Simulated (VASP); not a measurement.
## Run report: AlSiCN, potential calculation (part 2 of 2)

Continued. System: AlSiCN (interface cell, 8 atoms in the cell). Method: Kohn-Sham DFT of a periodic cell, LDA, VASP PAW LDA potentials, recommended, no spin polarisation (VASP 6.6.1); cutoff 220 eV, 3×2×2 k-mesh, Gaussian smearing of 0.05 eV. 

Geometry of the input (Å; fractional positions):
```
3.0837  0.0000  0.0000
0.0000  4.3610  0.0000
0.0000  0.0000  6.1674
Al 0.0000  0.0000  0.0000
Al 0.5000  0.5000  0.2509
N  -0.0000  0.2500  0.2509
N  0.5000  0.7500  0.0000
Si -0.0000  0.0000  0.5018
Si 0.5000  0.5000  0.7509
C  -0.0000  0.2500  0.7509
C  0.5000  0.7500  0.5018
```

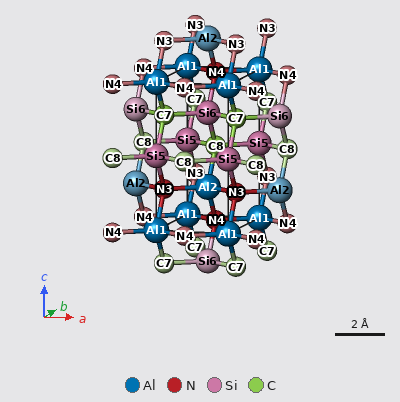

Fig. 1: The input geometry (ball-and-stick view of the cell of the calculation, seen slightly off an axis; neighbours outside the cell are drawn fainter; atoms are numbered from 1 in the order of the input). An atom can appear more than once, as a periodic image.

Parts of OUTCAR, continued
```
   LRPA    =     F    only Hartree local field effects (RPA)
 non-spin polarized calculation
 Gauss-broadening in eV      SIGMA  =   0.05
  energy-cutoff  :      220.00
  volume of cell :       82.94
 maximum number of plane-waves:       631
 NGX is ok and might be reduce to    16
   NGX =  7   NGY = 11   NGZ = 15

 number of electron      32.0000001 magnetization

 Free energy of the ion-electron system (eV)
  ---------------------------------------------------
  ext. energy  EPLUGINS =         0.00000000
  ---------------------------------------------------
  free energy    TOTEN  =       -65.00293588 eV

  energy without entropy =      -65.00293588  energy(sigma->0) =      -65.00293588

 E-fermi :   7.7795     XC(G=0): -11.4341

 val. band max:        7.5543962352   @ k =   0.0000   0.0000   0.5000
 cond. band min:       9.1591400697   @ k =   0.0000   0.0000   0.0000
 fundamental gap:      1.6047438345
 Fermi energy:         7.7794739362

 k-point     1 :       0.0000    0.0000    0.0000
  band No.  band energies     occupation
      1      -8.9335      2.00000
      2      -7.3316      2.00000
      3      -5.5408      2.00000
      4      -3.1985      2.00000
      5       0.3631      2.00000
      6       1.6699      2.00000
      7       1.8517      2.00000
      8       3.2898      2.00000
      9       3.4390      2.00000
     10       4.4157      2.00000
     11       4.7297      2.00000
     12       5.6206      2.00000
     13       6.1885      2.00000
     14       6.9165      2.00000
     15       7.0555      2.00000
     16       7.3883      2.00000
     17       9.1591      0.00000
     18      11.5432      0.00000
     19      12.6638      0.00000
     20      13.6160      0.00000
     21      14.0325      0.00000

 k-point     2 :       0.3333    0.0000    0.0000
  band No.  band energies     occupation
      1      -8.0059      2.00000
      2      -7.0552      2.00000
      3      -4.4192      2.00000
      4      -2.7029      2.00000
      5       0.3690      2.00000
      6       1.2074      2.00000
      7       1.7353      2.00000
      8       2.4580      2.00000
      9       3.3607      2.00000
     10       4.0150      2.00000
     11       4.0515      2.00000
     12       4.1876      2.00000
     13       4.2801      2.00000
     14       5.3206      2.00000
     15       5.8351      2.00000
     16       6.9501      2.00000
     17      10.1820      0.00000
     18      10.2001      0.00000
     19      11.7722      0.00000
     20      13.3214      0.00000
     21      14.0924      0.00000

 k-point     3 :       0.0000    0.5000    0.0000
  band No.  band energies     occupation
      1      -8.0318      2.00000
      2      -8.0019      2.00000
      3      -4.7636      2.00000
      4      -4.7505      2.00000
      5      -0.3386      2.00000
      6      -0.3370      2.00000
      7       3.8120      2.00000
      8       3.8210      2.00000
      9       5.1642      2.00000
     10       5.1774      2.00000
     11       5.2371      2.00000
     12       5.2585      2.00000
     13       6.5489      2.00000
     14       6.5581      2.00000
     15       6.7956      2.00000
     16       6.8036      2.00000
     17      11.6054      0.00000
     18      11.6275      0.00000
     19      13.1362      0.00000
     20      13.1467      0.00000
     21      15.0806      0.00000

 k-point     4 :       0.3333    0.5000    0.0000
  band No.  band energies     occupation
      1      -7.4357      2.00000
      2      -7.4045      2.00000
      3      -3.6333      2.00000
      4      -3.6192      2.00000
      5       0.4450      2.00000
      6       0.4499      2.00000
      7       1.2302      2.00000
      8       1.2384      2.00000
      9       3.0442      2.00000
     10       3.0512      2.00000
     11       4.2704      2.00000
     12       4.2759      2.00000
     13       5.9760      2.00000
     14       5.9770      2.00000
     15       6.4702      2.00000
     16       6.4752      2.00000
     17      12.3600      0.00000
     18      12.3725      0.00000
     19      13.3819      0.00000
     20      13.4001      0.00000
     21      15.0925      0.00000

 k-point     5 :       0.0000    0.0000    0.5000
  band No.  band energies     occupation
      1      -8.6814      2.00000
      2      -7.8097      2.00000
      3      -5.4651      2.00000
      4      -2.8797      2.00000
      5       0.5113      2.00000
      6       1.5618      2.00000
      7       2.3485      2.00000
      8       2.6086      2.00000
      9       4.2095      2.00000
     10       4.6346      2.00000
     11       4.8245      2.00000
     12       5.0603      2.00000
     13       5.2309      2.00000
     14       6.3989      2.00000
     15       6.6429      2.00000
     16       7.5544      2.00000
     17      10.6806      0.00000
     18      11.4474      0.00000
     19      13.0134      0.00000
     20      14.1577      0.00000
     21      14.8604      0.00000

 k-point     6 :       0.3333    0.0000    0.5000
  band No.  band energies     occupation
      1      -7.8510      2.00000
      2      -7.2201      2.00000
      3      -4.6381      2.00000
      4      -2.6056      2.00000
      5       0.6177      2.00000
      6       1.8678      2.00000
      7       2.5152      2.00000
      8       2.7001      2.00000
      9       2.8570      2.00000
     10       3.3837      2.00000
     11       3.4892      2.00000
     12       3.9770      2.00000
     13       4.6878      2.00000
     14       4.7933      2.00000
     15       5.7623      2.00000
     16       5.9011      2.00000
     17      11.1673      0.00000
     18      11.6813      0.00000
     19      12.3403      0.00000
     20      12.3949      0.00000
     21      13.7480      0.00000

 k-point     7 :       0.0000    0.5000    0.5000
  band No.  band energies     occupation
      1      -7.9703      2.00000
      2      -7.9385      2.00000
      3      -5.0577      2.00000
      4      -5.0420      2.00000
      5       1.2936      2.00000
      6       1.3003      2.00000
      7       1.9366      2.00000
      8       1.9475      2.00000
      9       5.2877      2.00000
     10       5.3117      2.00000
     11       5.3231      2.00000
     12       5.3418      2.00000
     13       6.4241      2.00000
     14       6.4363      2.00000
     15       6.4973      2.00000
     16       6.5174      2.00000
     17      12.8120      0.00000
     18      12.8214      0.00000
     19      13.4804      0.00000
     20      13.4945      0.00000
     21      14.6237      0.00000

 k-point     8 :       0.3333    0.5000    0.5000
  band No.  band energies     occupation
      1      -7.4012      2.00000
      2      -7.3691      2.00000
      3      -3.8473      2.00000
      4      -3.8318      2.00000
      5       1.0180      2.00000
      6       1.0356      2.00000
      7       1.2953      2.00000
      8       1.3165      2.00000
      9       3.1037      2.00000
     10       3.1243      2.00000
     11       3.8486      2.00000
     12       3.8550      2.00000
     13       5.5576      2.00000
     14       5.5717      2.00000
     15       6.3731      2.00000
     16       6.3854      2.00000
     17      12.8693      0.00000
     18      12.8891      0.00000
     19      13.3906      0.00000
     20      13.4049      0.00000
     21      15.1211      0.00000

------------------------ aborting loop because EDIFF is reached ----------------------------------------

  FORCE on cell =-STRESS in cart. coord.  units (eV):
  Direction    XX          YY          ZZ          XY          YZ          ZX
  --------------------------------------------------------------------------------------
  -------------------------------------------------------------------------------------
  Total      -23.2207430    -24.9928290    -23.2189548      0.0000000     -0.0481053      0.0000000
  in kB     -448.5696564   -482.8021530   -448.5351132      0.0000000     -0.9292802      0.0000000
  external PRESSURE =    -459.9689742 kB  Pullay stress =       0.0000000 kB

 VOLUME and BASIS-vectors are now :
 -----------------------------------------------------------------------------
  energy-cutoff  :      220.00
  volume of cell :       82.94
      direct lattice vectors                 reciprocal lattice vectors
     3.083685729  0.000000000  0.000000000     0.324287261  0.000000000  0.000000000
     0.000000000  4.360990180  0.000000000     0.000000000  0.229305722  0.000000000
     0.000000000  0.000000000  6.167392415     0.000000000  0.000000000  0.162143080

 POSITION                                       TOTAL-FORCE (eV/Angst)
 -----------------------------------------------------------------------------------
      0.00000      0.00000      0.00000         0.000000     -0.594042      0.675275
      1.54184      2.18050      1.54729         0.000000     -0.538153     -0.530311
      0.00000      1.09025      1.54729         0.000000     -1.304605      0.863335
      1.54184      3.27074      0.00000         0.000000     -1.282898     -0.773107
      0.00000      0.00000      3.09458         0.000000      0.208765     -0.294159
      1.54184      2.18050      4.63099         0.000000      0.188648      0.204019
      0.00000      1.09025      4.63099         0.000000      1.696157     -1.139874
      1.54184      3.27074      3.09458         0.000000      1.626129      0.994822
 -----------------------------------------------------------------------------------
    total drift:                                0.000000     -0.000145      0.000151

  FREE ENERGIE OF THE ION-ELECTRON SYSTEM (eV)
  ---------------------------------------------------
  free  energy   TOTEN  =       -65.0029358790 eV

  energy  without entropy=      -65.0029358790  energy(sigma->0) =      -65.00293588
```

CONTCAR
```
AlSiCN
   1.00000000000000
     3.0836857289999999    0.0000000000000000    0.0000000000000000
     0.0000000000000000    4.3609901799999999    0.0000000000000000
     0.0000000000000000    0.0000000000000000    6.1673924145000001
  Al              N               Si              C
     2     2     2     2
Direct
     0.0000000000000000    0.0000000000000000    0.0000000000000000
     0.5000000000000000    0.5000000000000000    0.2508824382000014
     0.0000000000000000    0.2500000000000000    0.2508824382000014
     0.5000000000000000    0.7500000000000000    0.0000000000000000
     0.0000000000000000    0.0000000000000000    0.5017648764000029
     0.5000000000000000    0.5000000000000000    0.7508824382000014
     0.0000000000000000    0.2500000000000000    0.7508824382000014
     0.5000000000000000    0.7500000000000000    0.5017648764000029

  0.00000000E+00  0.00000000E+00  0.00000000E+00
  0.00000000E+00  0.00000000E+00  0.00000000E+00
  0.00000000E+00  0.00000000E+00  0.00000000E+00
  0.00000000E+00  0.00000000E+00  0.00000000E+00
  0.00000000E+00  0.00000000E+00  0.00000000E+00
  0.00000000E+00  0.00000000E+00  0.00000000E+00
  0.00000000E+00  0.00000000E+00  0.00000000E+00
  0.00000000E+00  0.00000000E+00  0.00000000E+00
```

Summary

| quantity | value |
| --- | --- |
| outcome | converged |
| electrons treated | 32 |
| free energy | −65.0029 eV |
| gap on the k-point mesh | 1.60 eV |
| largest force (length of the vector) | 2.044 eV/Å |
| hardware | 2 threads of Intel Xeon (Sapphire Rapids), 360 GiB of memory available, shared host |
| wall time | 3.1 s (CPU time 4.5 s) |
| peak memory | 0.11 GiB |

Notes

The mesh needn't hold the band edges, so the true gap of this method can differ. The k-point mesh may be coarse for a cell of this size, so the results may not be converged.

Follow-up:

A setting needs another look in the VASP run above. ENCUT = 220 eV lies below the default cutoff (ENMAX) of the N potential. An incomplete basis shows most in the stress, where it acts as a false pressure (Pulay stress), and so also in a relaxed cell. The usual choice for stresses is about 1.3 times the largest ENMAX.

The run was repeated with this line in the INCAR, and nothing else changed:

```
ENCUT = 520
```

|  | first run | second run |
| --- | --- | --- |
| pressure (GPa) | -46.00 | -2.80 |
| gap on the k mesh (eV) | 1.60 | 1.67 |
| largest force on an atom (eV/Å) | 2.044 | 2.043 |

With the change the pressure rises by 43.20 GPa and the gap rises by 0.07 eV. As far as this setting goes, the second run's values are the better ones. The other settings and the input cell are as before, and weren't tested.

Both runs used VASP 6.6.1, the later one in a build with local bug fixes that don't change this comparison. The second took 8.3 s on one core of an Intel Xeon 6975P-C, on a shared host.

The calculation was launched with:

```sh
cat potpaw_LDA.64/Al/POTCAR potpaw_LDA.64/N/POTCAR potpaw_LDA.64/Si/POTCAR potpaw_LDA.64/C/POTCAR > POTCAR
mpirun -np 2 vasp_std > vasp.out
```
